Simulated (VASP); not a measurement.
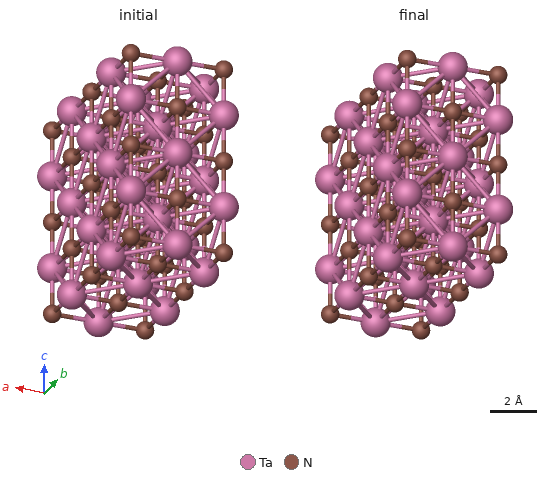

The structure of a crystal of TaN (set up in Fm-3m) before (left) and after (right) a relaxation, at one scale.

A ball-and-stick model of the conventional cell (4 times the calculation's cell), repeated 1 × 2 × 2 with one cell outlined, seen from a free direction. Lengths and directions refer to the drawn axes.

The run lets cell and atoms move.

Theory: VASP, Kohn-Sham DFT of a periodic cell, LDA, VASP PAW LDA potentials, recommended.

Input file:
```
SYSTEM = TaN
  PREC = Accurate
  ENCUT = 350
  EDIFF = 1E-7
  ISMEAR = 0
  SIGMA = 0.02
  LREAL = .FALSE.
  LASPH = .TRUE.
  NELM = 100
  ALGO = Normal
  ISIF = 3
  LWAVE = .FALSE.
  LCHARG = .FALSE.
  GGA = CA
  IBRION = 2
  NSW = 80
  EDIFFG = -0.002
```

Command:
```bash
cat potpaw_LDA.64/Ta_pv/POTCAR potpaw_LDA.64/N/POTCAR > POTCAR
mpirun -np 1 vasp_std > vasp.out
```

**What changed between the two?**

The atoms keep their places relative to the cell (all moves are under 0.005 Å). The drawn cell changes as follows: a = b = c 4.423 → 4.330 Å (−2.1 %); the volume changes by −6.1 %. Some distances before and after: Ta–Ta 3.127 → 3.062 Å, N–Ta 2.211 → 2.165 Å. The space group stays Fm-3m (No. 225). After 6 geometry steps the energy has fallen by 53.1 meV per atom. All forces vanish by symmetry, so only the cell relaxes. The pressure goes from −24.31 to −0.01 GPa. At step 1 the optimiser overshot: the energy rose above the start, and the next steps came back. It ran on 1 thread of Intel(R) Xeon(R) Platinum 8259CL CPU @ 2.50GHz (Skylake/Cascade Lake), on a shared host.

Run time: the LDA cell relaxation behind this (2 atoms in its input) took 14 s of wall time on one MPI rank of Intel Xeon Platinum 8259CL (Skylake/Cascade Lake). The machine was shared with other jobs.

Checking the settings:

A setting needs another look in the VASP run above. ENCUT = 350 eV lies below the default cutoff (ENMAX) of the N potential. An incomplete basis shows most in the stress, where it acts as a false pressure (Pulay stress), and so also in a relaxed cell. The usual choice for stresses is about 1.3 times the largest ENMAX.

The run was repeated with this line in the INCAR, and nothing else changed:

```
ENCUT = 520
```

|  | first run | second run |
| --- | --- | --- |
| relaxed volume per atom (Å³) | 10.15 | 10.35 |
| relaxed length of the first cell vector (Å) | 3.062 | 3.082 |

With the change the relaxed volume per atom grows by 0.20 Å³ (2.0 %). As far as this setting goes, the second run's values are the better ones. The other settings and the input cell are as before, and weren't tested. The table's cell vectors are those of the input file, which needn't be the axes named or drawn above.

Both runs used VASP 6.6.1, the later one in a build with local bug fixes that don't change this comparison. The second took 13 s on one core of an Intel Xeon 6975P-C, on a shared host.
